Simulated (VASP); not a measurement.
# A VASP study of PtSe2 (RPBE): structure first, properties next, part 3 of 6

What structure does PtSe2 take at this level, and what are its properties? The start cell is built, not measured: it takes the structure of COD entry 1537200, PtS2 (space group 164 there), with some of its atoms replaced by other elements, volume scaled by an estimate.

VASP 6.6.1, plane waves and PAW; the level of theory is named at each step.

So far, gap on the k-mesh (eV): step 2 (rough relaxation of the start cell) 1.17; step 3 (full relaxation (RPBE)) 1.55. The relaxed cell has a = 3.779, c = 7.445 Å (conventional setting).

**4. Second relaxation**

Level of this step: RPBE; plane waves and PAW (Pt, Se) (VASP).

A relaxation keeps the plane waves of the cell it began with, so it is repeated from the new cell, on a basis made for it.

INCAR reads:

```
SYSTEM = PtSe2
PREC = Accurate
ENCUT = 400
EDIFF = 1E-06
NELM = 100
ISMEAR = 0
SIGMA = 0.05
LREAL = .FALSE.
ALGO = Normal
GGA = RP
NBANDS = 17
LORBIT = 11
LWAVE = .FALSE.
LCHARG = .FALSE.
IBRION = 2
NSW = 60
ISIF = 3
EDIFFG = -0.01
```

POSCAR reads:

```
PtSe2
1.0
    3.7790759213      0.0000000000      0.0000000000
   -1.8895379607      3.2727755983      0.0000000000
    0.0000000000      0.0000000000      7.4447381518
Pt Se
1 2
Direct
    0.0000000000      0.0000000000      0.0000000000
    0.3333333300      0.6666666700      0.1755799953
    0.6666666700      0.3333333300      0.8244200047
```

KPOINTS reads:

```
Automatic mesh
0
Gamma
6 6 3
0 0 0
```

PAW data sets: Pt and Se (PBE family, release 64).

On the command line:

```bash
$ mpirun -np 1 vasp_std
```

The log of the run:

```text
[... set-up lines as in an earlier step ...]
 entering main loop
       N       E                     dE             d eps       ncg     rms          rms(c)
DAV:   1     0.105105156746E+03    0.10511E+03   -0.81226E+03   586   0.866E+02
DAV:   2    -0.829091480097E+01   -0.11340E+03   -0.11012E+03   737   0.187E+02
DAV:   3    -0.138256875215E+02   -0.55348E+01   -0.55051E+01   738   0.446E+01
DAV:   4    -0.138816671836E+02   -0.55980E-01   -0.55960E-01   737   0.482E+00
DAV:   5    -0.138826430065E+02   -0.97582E-03   -0.97570E-03   760   0.600E-01    0.114E+01
DAV:   6    -0.133062338608E+02    0.57641E+00   -0.43197E+00   591   0.193E+01    0.667E+00
DAV:   7    -0.131055460254E+02    0.20069E+00   -0.88883E-01   595   0.922E+00    0.337E+00
DAV:   8    -0.130940858306E+02    0.11460E-01   -0.64084E-02   690   0.171E+00    0.741E-01
DAV:   9    -0.130910438396E+02    0.30420E-02   -0.11250E-02   678   0.103E+00    0.201E-01
DAV:  10    -0.130914225555E+02   -0.37872E-03   -0.26616E-03   680   0.301E-01    0.658E-02
DAV:  11    -0.130914306062E+02   -0.80507E-05   -0.90038E-05   679   0.825E-02    0.354E-02
DAV:  12    -0.130914325133E+02   -0.19072E-05   -0.46360E-05   630   0.526E-02    0.440E-03
DAV:  13    -0.130914331068E+02   -0.59348E-06   -0.37494E-06   709   0.126E-02
   1 F= -.13091433E+02 E0= -.13091433E+02  d E =-.130914E+02
 curvature:   0.00 expect dE= 0.000E+00 dE for cont linesearch  0.000E+00
 trial: gam= 0.00000 g(F)=  0.133E-05 g(S)=  0.461E-04 ort = 0.000E+00 (trialstep = 0.100E+01)
 search vector abs. value=  0.474E-04
 bond charge predicted
       N       E                     dE             d eps       ncg     rms          rms(c)
DAV:   1    -0.130918004154E+02   -0.36790E-03   -0.61574E-03   595   0.636E-01    0.111E-01
DAV:   2    -0.130915145656E+02    0.28585E-03   -0.12884E-03   592   0.360E-01    0.608E-02
DAV:   3    -0.130914514740E+02    0.63092E-04   -0.11673E-04   601   0.110E-01    0.250E-02
DAV:   4    -0.130914352575E+02    0.16217E-04   -0.72757E-05   647   0.422E-02    0.109E-02
DAV:   5    -0.130914350774E+02    0.18008E-06   -0.21271E-06   573   0.125E-02
   2 F= -.13091435E+02 E0= -.13091435E+02  d E =-.197058E-05
[... from here on, the cycles between the ionic steps are left out ...]
   3 F= -.13091443E+02 E0= -.13091443E+02  d E =-.102869E-04
   4 F= -.13091444E+02 E0= -.13091444E+02  d E =-.103949E-04
   5 F= -.13091441E+02 E0= -.13091441E+02  d E =-.754674E-05
   6 F= -.13091443E+02 E0= -.13091443E+02  d E =-.965320E-05
   7 F= -.13091443E+02 E0= -.13091443E+02  d E =-.996069E-05
   8 F= -.13091465E+02 E0= -.13091465E+02  d E =-.220712E-04
   9 F= -.13091528E+02 E0= -.13091528E+02  d E =-.846629E-04
 curvature:  -4.75 expect dE=-0.121E-03 dE for cont linesearch -0.622E-04
 ZBRENT: increasing intervall
 opt :   9.2164  next Energy=   -13.091642 (dE=-0.199E-03)
 bond charge predicted
       N       E                     dE             d eps       ncg     rms          rms(c)
DAV:   1    -0.130939722868E+02   -0.24443E-02   -0.94788E-02   586   0.201E+00    0.295E-01
DAV:   2    -0.130922336706E+02    0.17386E-02   -0.10575E-02   580   0.978E-01    0.143E-01
DAV:   3    -0.130918003797E+02    0.43329E-03   -0.75225E-04   628   0.282E-01    0.551E-02
DAV:   4    -0.130916540515E+02    0.14633E-03   -0.70287E-04   656   0.134E-01    0.272E-02
DAV:   5    -0.130916480045E+02    0.60470E-05   -0.24834E-05   623   0.345E-02    0.165E-02
DAV:   6    -0.130916412372E+02    0.67673E-05   -0.12170E-05   646   0.245E-02    0.418E-03
DAV:   7    -0.130916401031E+02    0.11342E-05   -0.12888E-06   549   0.936E-03    0.163E-03
DAV:   8    -0.130916398829E+02    0.22017E-06   -0.44925E-07   463   0.519E-03
  10 F= -.13091640E+02 E0= -.13091640E+02  d E =-.196815E-03
 curvature:  -8.72 expect dE=-0.202E-03 dE for cont linesearch -0.857E-04
 trial: gam=-0.01326 g(F)=  0.836E-05 g(S)=  0.148E-04 ort = 0.197E-04 (trialstep = 0.258E+01)
 search vector abs. value=  0.226E-04
 reached required accuracy - stopping structural energy minimisation
```

It took 80 s on 1 MPI rank of Intel Xeon 6975P-C (Granite Rapids), shared host; peak memory 0.2 GiB.

From OUTCAR (step 4):

```text
  LATTYP: Found a hexagonal cell.
 ALAT       =     3.7790759213
 C/A-ratio  =     1.9699890415

The static configuration has the point symmetry D_3d.

 Found     17 irreducible k-points:

   dimension x,y,z NGX =    28 NGY =   28 NGZ =   50
   dimension x,y,z NGXF=    56 NGYF=   56 NGZF=  100

   ENCUT  =  400.0 eV  29.40 Ry    5.42 a.u.   6.16  6.16 12.14*2*pi/ulx,y,z

   NELECT =      22.0000    total number of electrons

 E-fermi :   1.9814

 k-point     1 :       0.0000    0.0000    0.0000
  band No.  band energies     occupation
    ...
      7      -1.0526      2.00000
      8       0.4399      2.00000
      9       1.3598      2.00000
     10       1.6039      2.00000
     11       1.6039      2.00000
     12       4.4892      0.00000
     13       4.4892      0.00000
     14       5.9750      0.00000
     15       7.2272      0.00000
     16       9.5868      0.00000
    ...

 k-point     2 :       0.1667    0.0000    0.0000
  band No.  band energies     occupation
    ...
      7      -1.2185      2.00000
      8      -0.2232      2.00000
      9       1.3978      2.00000
     10       1.5297      2.00000
     11       1.6754      2.00000
     12       3.3014      0.00000
     13       4.2063      0.00000
     14       7.0355      0.00000
     15       7.9207      0.00000
     16       9.0167      0.00000
    ...

  Total       -0.0195500     -0.0195500      0.0124314      0.0000000     -0.0000000     -0.0000000
  in kB       -0.3381683     -0.3381682      0.2150325      0.0000000     -0.0000000     -0.0000000
  external PRESSURE =      -0.1537680 kB  Pullay stress =       0.0000000 kB

  energy-cutoff  :      400.00
  volume of cell :       92.62
      direct lattice vectors                 reciprocal lattice vectors
     3.780539977 -0.000000000  0.000000000     0.264512479  0.152716358 -0.000000000
    -1.890269989  3.274043508 -0.000000000     0.000000000  0.305432716 -0.000000000
     0.000000000  0.000000000  7.483198664    -0.000000000  0.000000000  0.133632694

 POSITION                                       TOTAL-FORCE (eV/Angst)
 -----------------------------------------------------------------------------------
      3.78054     -0.00000      7.48320         0.000000      0.000000      0.000000
     -0.00000      2.18270      1.30697        -0.000000      0.000000     -0.009310
      1.89027      1.09135      6.17622         0.000000     -0.000000      0.009310
 -----------------------------------------------------------------------------------
    total drift:                                0.000000      0.000000      0.000000

  FREE ENERGIE OF THE ION-ELECTRON SYSTEM (eV)
  ---------------------------------------------------
  free  energy   TOTEN  =       -13.0916398829 eV

  energy  without entropy=      -13.0916398829  energy(sigma->0) =      -13.09163988

 total charge
# of ion       s       p       d       tot
------------------------------------------
    1        0.661   0.661   7.972   9.294
    2        1.476   2.238   0.052   3.766
    3        1.476   2.238   0.052   3.766
--------------------------------------------------
tot          3.614   5.137   8.076  16.826

[... 3 parts as in an earlier step ...]

[... 7 further parts left out ...]
```

Step by step:

| step | energy less that of the first step (eV) | largest force (eV/Å) | pressure (GPa) | volume (Å³) |
| --- | --- | --- | --- | --- |
| 1 | 0.0000 | 0.0037 | 0.05 | 92.08 |
| 2 | 0.0000 | 0.0191 | -0.05 | 92.21 |
| 3 | 0.0000 | 0.0114 | 0.00 | 92.14 |
| 4 | 0.0000 | 0.0124 | 0.00 | 92.15 |
| 5 | 0.0000 | 0.0159 | -0.03 | 92.18 |
| 6 | 0.0000 | 0.0136 | -0.02 | 92.16 |
| 7 | 0.0000 | 0.0130 | -0.01 | 92.16 |
| 8 | 0.0000 | 0.0127 | -0.01 | 92.21 |
| 9 | -0.0001 | 0.0117 | -0.01 | 92.35 |
| 10 | -0.0002 | 0.0093 | -0.02 | 92.62 |

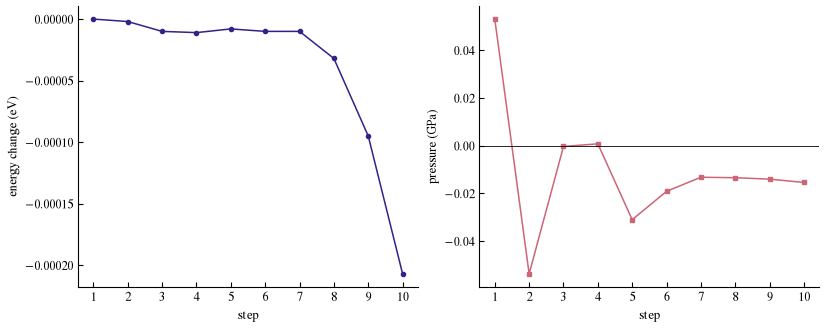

Energy and pressure along the relaxation.

| conventional cell, symmetrised | before | after | change |
| --- | --- | --- | --- |
| a (Å) | 3.779 | 3.781 | +0.0 % |
| b (Å) | 3.779 | 3.781 | +0.0 % |
| c (Å) | 7.445 | 7.483 | +0.5 % |
| volume (Å³/atom) | 30.69 | 30.87 | +0.6 % |

The relaxed structure:

```cif
data_structure
_symmetry_space_group_name_H-M 'P 1'
_symmetry_Int_Tables_number 1
_cell_length_a 3.7805
_cell_length_b 3.7805
_cell_length_c 7.4832
_cell_angle_alpha 90.000
_cell_angle_beta 90.000
_cell_angle_gamma 120.000
_cell_volume 92.62
loop_
_atom_site_label
_atom_site_type_symbol
_atom_site_fract_x
_atom_site_fract_y
_atom_site_fract_z
_atom_site_occupancy
Pt1 Pt 0.00000 0.00000 0.00000 1
Se2 Se 0.33333 0.66667 0.17465 1
Se3 Se 0.66667 0.33333 0.82535 1
```

This step gave:

| Item | Value |
| --- | --- |
| Fermi energy | 1.981 eV |
| pressure | -0.01538 GPa |
| SCF cycles over all ionic steps | 57 |
| gap on the k-mesh | 1.553 eV |
| least direct gap on the k-mesh | 1.626 eV |

It ends with a largest force of 0.009 eV/Å and a pressure of -0.02 GPa.

**5. Single point with fields (RPBE)**

A single point on the relaxed cell gives a clean self-consistent state, with density, ELF and potential written out.

Edit INCAR of step 4 so:

```diff
@@ -13,6 +13,5 @@
 LWAVE = .FALSE.
-LCHARG = .FALSE.
-IBRION = 2
-NSW = 60
-ISIF = 3
-EDIFFG = -0.01
+LCHARG = .TRUE.
+ISIF = 2
+LELF = .TRUE.
+LVHAR = .TRUE.
```

POSCAR reads:

```
PtSe2
1.0
    3.7805399774      0.0000000000      0.0000000000
   -1.8902699887      3.2740435079      0.0000000000
    0.0000000000      0.0000000000      7.4831986640
Pt Se
1 2
Direct
    0.0000000000      0.0000000000      0.0000000000
    0.3333333300      0.6666666700      0.1746544517
    0.6666666700      0.3333333300      0.8253455483
```

KPOINTS is that of step 4.

On the command line:

```bash
$ mpirun -np 1 vasp_std
```

The log of the run:

```text
[... set-up lines as in an earlier step ...]
 entering main loop
       N       E                     dE             d eps       ncg     rms          rms(c)
DAV:   1     0.103174918271E+03    0.10317E+03   -0.81106E+03   586   0.866E+02
DAV:   2    -0.853883064167E+01   -0.11171E+03   -0.10817E+03   743   0.186E+02
DAV:   3    -0.138252093454E+02   -0.52864E+01   -0.52614E+01   706   0.437E+01
DAV:   4    -0.138820156807E+02   -0.56806E-01   -0.56781E-01   762   0.481E+00
DAV:   5    -0.138830241703E+02   -0.10085E-02   -0.10084E-02   750   0.601E-01    0.114E+01
DAV:   6    -0.133069664706E+02    0.57606E+00   -0.43287E+00   593   0.193E+01    0.667E+00
DAV:   7    -0.131059378187E+02    0.20103E+00   -0.89197E-01   597   0.923E+00    0.336E+00
DAV:   8    -0.130944644289E+02    0.11473E-01   -0.63581E-02   686   0.172E+00    0.737E-01
DAV:   9    -0.130914339273E+02    0.30305E-02   -0.11089E-02   679   0.102E+00    0.202E-01
DAV:  10    -0.130917932584E+02   -0.35933E-03   -0.27029E-03   690   0.301E-01    0.666E-02
DAV:  11    -0.130917993878E+02   -0.61295E-05   -0.86578E-05   678   0.799E-02    0.361E-02
DAV:  12    -0.130917996187E+02   -0.23086E-06   -0.47145E-05   636   0.525E-02    0.448E-03
DAV:  13    -0.130918001987E+02   -0.57996E-06   -0.38895E-06   715   0.128E-02
   1 F= -.13091800E+02 E0= -.13091800E+02  d E =-.786043E-17
```

Elapsed: 19 s, on 1 MPI rank; peak memory 0.19 GiB.

From OUTCAR (step 5):

```text
   ENCUT  =  400.0 eV  29.40 Ry    5.42 a.u.   6.17  6.17 12.20*2*pi/ulx,y,z

   NELECT =      22.0000    total number of electrons

 E-fermi :   1.9812

 k-point     1 :       0.0000    0.0000    0.0000
  band No.  band energies     occupation
    ...
      7      -1.0526      2.00000
      8       0.4398      2.00000
      9       1.3598      2.00000
     10       1.6040      2.00000
     11       1.6040      2.00000
     12       4.4893      0.00000
     13       4.4893      0.00000
     14       5.9749      0.00000
     15       7.2270      0.00000
     16       9.5870      0.00000
    ...

  Total       -0.0146399     -0.0146399      0.0146510      0.0000000     -0.0000000      0.0000000
  in kB       -0.2532350     -0.2532350      0.2534266      0.0000000     -0.0000000      0.0000000
  external PRESSURE =      -0.0843478 kB  Pullay stress =       0.0000000 kB

 POSITION                                       TOTAL-FORCE (eV/Angst)
 -----------------------------------------------------------------------------------
      0.00000      0.00000      0.00000        -0.000000      0.000000      0.000000
     -0.00000      2.18270      1.30697         0.000000      0.000000     -0.009467
      1.89027      1.09135      6.17622        -0.000000     -0.000000      0.009467
 -----------------------------------------------------------------------------------
    total drift:                               -0.000000     -0.000000      0.000000

  FREE ENERGIE OF THE ION-ELECTRON SYSTEM (eV)
  ---------------------------------------------------
  free  energy   TOTEN  =       -13.0918001987 eV

  energy  without entropy=      -13.0918001987  energy(sigma->0) =      -13.09180020

[... 5 parts as in an earlier step ...]

[... 11 further parts left out ...]
```

Numbers from this step:

```
SCF cycles : 13
pressure   : -0.008435 GPa
```

Valence electrons inside each PAW sphere by angular momentum. Sphere charges, by row:

| atom | s (e) | p (e) | d (e) | tot (e) |
| --- | --- | --- | --- | --- |
| Pt1 | 0.661 | 0.661 | 7.972 | 9.294 |
| Se2 | 1.476 | 2.238 | 0.052 | 3.766 |
| Se3 | 1.476 | 2.238 | 0.052 | 3.766 |

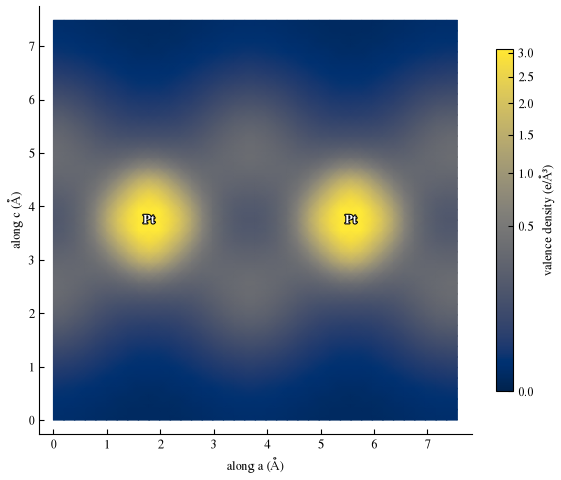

Valence density in the ac plane at fractional y = 0.000, with atoms of Pt within 0.2 Å of it. It is the smooth field of the valence electrons, not physical close to the nuclei. The map starts off the cell's origin, so that atoms lie inside it. The colour scale is stretched toward low values.

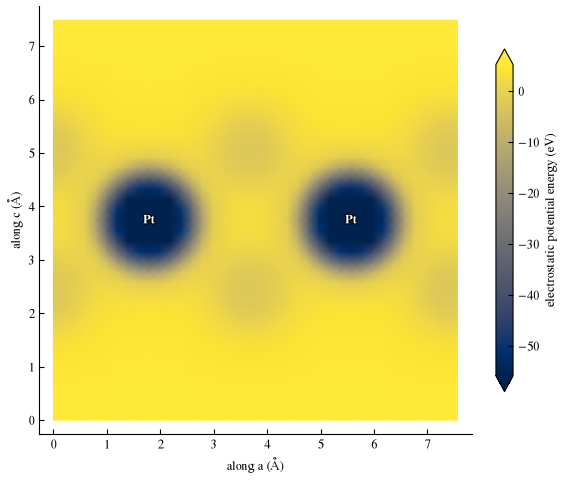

Electrostatic potential energy in the ac plane at fractional y = 0.000, with atoms of Pt within 0.2 Å of it. With pseudopotentials it is smooth inside the atoms' cores, unlike the true potential. The map starts off the cell's origin, so that atoms lie inside it.

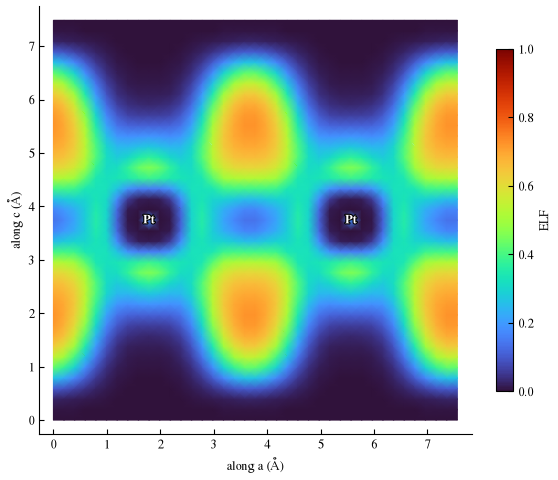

ELF in the ac plane at fractional y = 0.000, with atoms of Pt within 0.2 Å of it. It is the smooth field of the valence electrons, not physical close to the nuclei. The map starts off the cell's origin, so that atoms lie inside it.

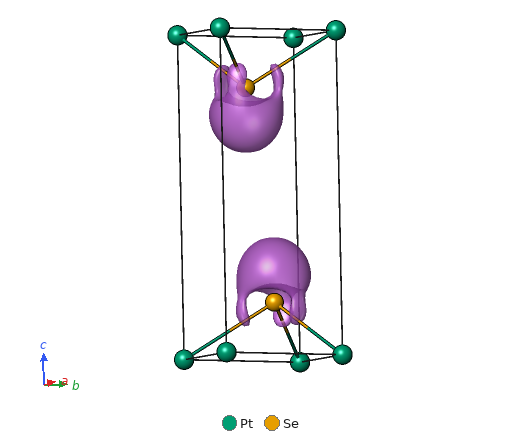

Surface of ELF = 0.85. Bonds to atoms that aren't drawn are left out.

In this run the pressure is -0.01 GPa, small enough to go on.

**Rerun: LASPH was left off**

The input of the cell relaxation in step 4 doesn't set LASPH, which is off by default. Inside the PAW spheres, exchange and correlation then miss part of what the density's non-spherical shape contributes. That usually matters most for d and f shells, such as those of Pt, and VASP doesn't warn of it.

The rerun turns LASPH on. Its thresholds are tighter too, and the first input is also run with tightened thresholds, to tell their effect from the setting's. Changes to INCAR:

```diff
-EDIFF = 1E-06
+EDIFF = 1E-08
-NELM = 100
+NELM = 300
-NSW = 60
+NSW = 200
-EDIFFG = -0.01
+EDIFFG = -0.0035
+KPAR = 2
+LASPH = .TRUE.
```

KPAR shares the k points among the ranks. Started by `mpirun -np 2 vasp_std`, it ends with:

```text
DAV:   5    -0.131106706450E+02    0.51942E-07   -0.27809E-08   602   0.981E-04    0.345E-04
DAV:   6    -0.131106706196E+02    0.25384E-07   -0.80983E-09   506   0.534E-04    0.824E-05
DAV:   7    -0.131106706122E+02    0.74117E-08   -0.19715E-09   549   0.260E-04
  20 F= -.13110671E+02 E0= -.13110671E+02  d E =-.187745E-05
 trial-energy change:   -0.000002  1 .order   -0.000002   -0.000003   -0.000002
 step:   1.1329(harm=  1.1329)  dis= 0.00042  next Energy=   -13.110672 (dE=-0.324E-05)
 reached required accuracy - stopping structural energy minimisation
```

Before and after:

| run | LASPH | gap (eV) | direct gap (eV) | volume (Å³/atom) | lattice constant c (Å) | wall time |
| --- | --- | --- | --- | --- | --- | --- |
| first run | off | 1.553 | 1.626 | 30.875 | 7.483 | 80 s |
| tighter thresholds | off | 1.567 | 1.647 | 31.511 | 7.641 | 1.8 min |
| rerun | on | 1.575 | 1.651 | 31.392 | 7.613 | 2.6 min |

The first run was on 1 MPI rank of Intel Xeon 6975P-C (Granite Rapids), shared host. The new runs used another build of VASP 6.6.1, on 2 MPI ranks of AMD EPYC (Zen 3) in a virtual machine, shared host.

Other runs of this study shared this setting, and were rerun too:

| run | quantity | first | rerun | wall time, on various hosts |
| --- | --- | --- | --- | --- |
| RPBE cell relaxation, 5×5×3 mesh, first cell vector 3.625 Å | gap (eV) | 1.175 | 1.187 | 66 s (1 rank) → 73 s (2 ranks) |
| RPBE cell relaxation, 6×6×3 mesh, first cell vector 3.789 Å, with tighter thresholds too in the rerun | gap (eV) | 1.552 | 1.557 | 3 min (1 rank) → 2.9 min (2 ranks) |
|  | lattice constant c (Å) | 7.445 | 7.385 |  |
| RPBE run, 6×6×3 mesh, first cell vector 3.781 Å (step 5) | gap (eV) | 1.553 | 1.564 | 19 s (1 rank) → 12 s (2 ranks) |
|  | largest force (eV/Å) | 0.009 | 0.008 |  |

The volume goes from 30.875 to 31.392 Å³/atom (+1.7 %) and the lattice constant c goes from 7.483 to 7.613 Å (+1.7 %). The second row already has most of that change, so it comes mainly from how the first run was converged. The new values replace the first ones. The other numbers above are still those of the first settings.

[end of part 3 of 6]

[Lines on the potential files, build, host, timing and source positions are cut from VASP's logs without a mark.]

[Logs are printed without paths, hosts, clocks, repeated set-up lines and the standing remarks that a program may print on its own settings, such as how far it seeks lower states.]

[Hosts, paths, dates, database ids (printed as entryN), source tags and the programs' standing remarks are cut or masked in the printed files.]

[In band tables of VASP the shares of atoms and orbitals are scaled to a sum of 1 inside the atoms' spheres.]
